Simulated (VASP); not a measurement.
System: rocksalt PbTe, space group Fm-3m, 2 atoms in the primitive cell; cubic a = 6.462 Å. Starting point: PBE, VASP PAW PBE potentials, release 64 (Te_GW, Pb_d_GW), no spin polarisation, no spin-orbit coupling, 4×4×4 k mesh, 420 eV cutoff, Gaussian smearing of 0.01 eV (VASP 6.6.1). Many-body step: G0W0 with GW iterations 1, cutoff of the response function 200 eV, frequency points 60 and empty bands 140.

In PBE the smallest gap over these k points is 0.73 eV, with direct gaps of 0.73 eV at L, 2.03 eV at W and 5.42 eV at Γ.

What does G0W0 give?

Over the k points that were corrected, the smallest gap goes from 0.73 eV in PBE (direct at L) to 1.53 eV in G0W0 (direct at L), a change of +0.80 eV (+109 %). Counted from the valence top, the lowest empty level moves by +0.80 eV at L, +0.73 eV at W and +0.88 eV at Γ; over the 8 points that were corrected the shifts run from +0.67 to +0.92 eV: a spread of 0.25 eV on a mean of 0.80 eV, so one scissor shift describes this level only roughly. The top filled level also moves against the valence top, by +0.10 eV at Γ. Down to 8.0 eV under the top, the filled levels drop by about 0.12 eV more for each eV of depth, so the valence band is stretched by about 12 %.

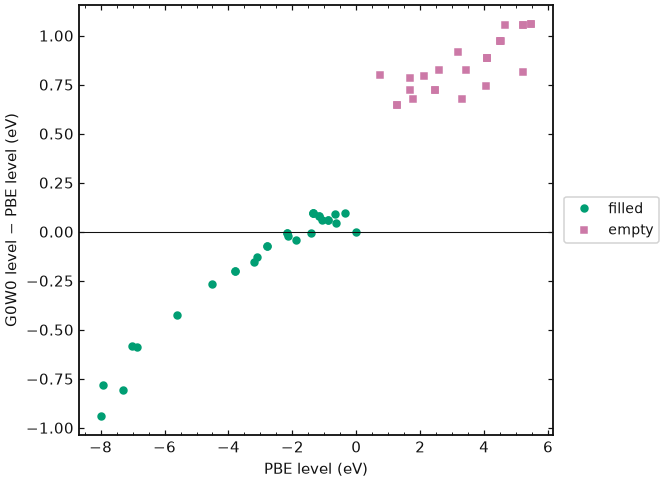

Change of each level from PBE to G0W0 against its PBE energy, both sets counted from their own valence top.

| k point | PBE direct gap (eV) | G0W0 direct gap (eV) |
| --- | --- | --- |
| L | 0.73 | 1.53 |
| W | 2.03 | 2.66 |
| Γ | 5.42 | 6.21 |

The k mesh is coarse (spacing up to 0.42 Å⁻¹), so the values aren't converged. Bands, screening cutoff and mesh are small and nothing is extrapolated, so the quasiparticle values aren't converged. Spin-orbit coupling is left out, which matters for Pb and Te. The cell was derived from a database entry in an earlier step, so it needn't be the measured one.

Time and hardware: the VASP run behind this (2 atoms in its input) took 21 min (wall time) on one MPI rank of AMD EPYC 7R43 (Zen 3). Launch command: `mpirun -np 1 vasp_std > vasp.out`. The host was shared, so the time is rough.

Follow-up:

The output of the VASP run above holds a warning:

```
Automatic setting of frequency mesh for GW failed. Frequency mesh
properly not suitable for determining QP energies. Consider
increasing number of kpoints.
```

The frequency grid, with NOMEGA = 60 and OMEGAMAX left to VASP, is too coarse for a Kohn–Sham gap of 0.73 eV. The warning speaks of k-points, but it appears when OMEGAMAX/NOMEGA is more than about half the Kohn–Sham gap, and a denser frequency grid ends it on the same k mesh.

So the calculation was run again with these lines in the INCAR, and nothing else changed:

```
NOMEGA = 96
OMEGAMAX = 30
```

The warning no longer appears. A third run, with NOMEGA = 192, tests whether that is enough.

|  | first run | second run | third run |
| --- | --- | --- | --- |
| quasiparticle gap (eV) | 1.53 | 1.10 | 1.07 |

The coarse grid made the gap 0.43 eV wider than the second run's. Refining further moves it by only 0.03 eV, so about 1.07 eV is the value to keep from these settings. The k mesh, the bands and the response cutoff are unchanged, so this says nothing about their convergence.

All runs used VASP 6.6.1, the later ones in a build with local bug fixes that don't change this comparison. The second took 16 min on one core of an Intel Xeon Platinum 8375C, on a shared host.
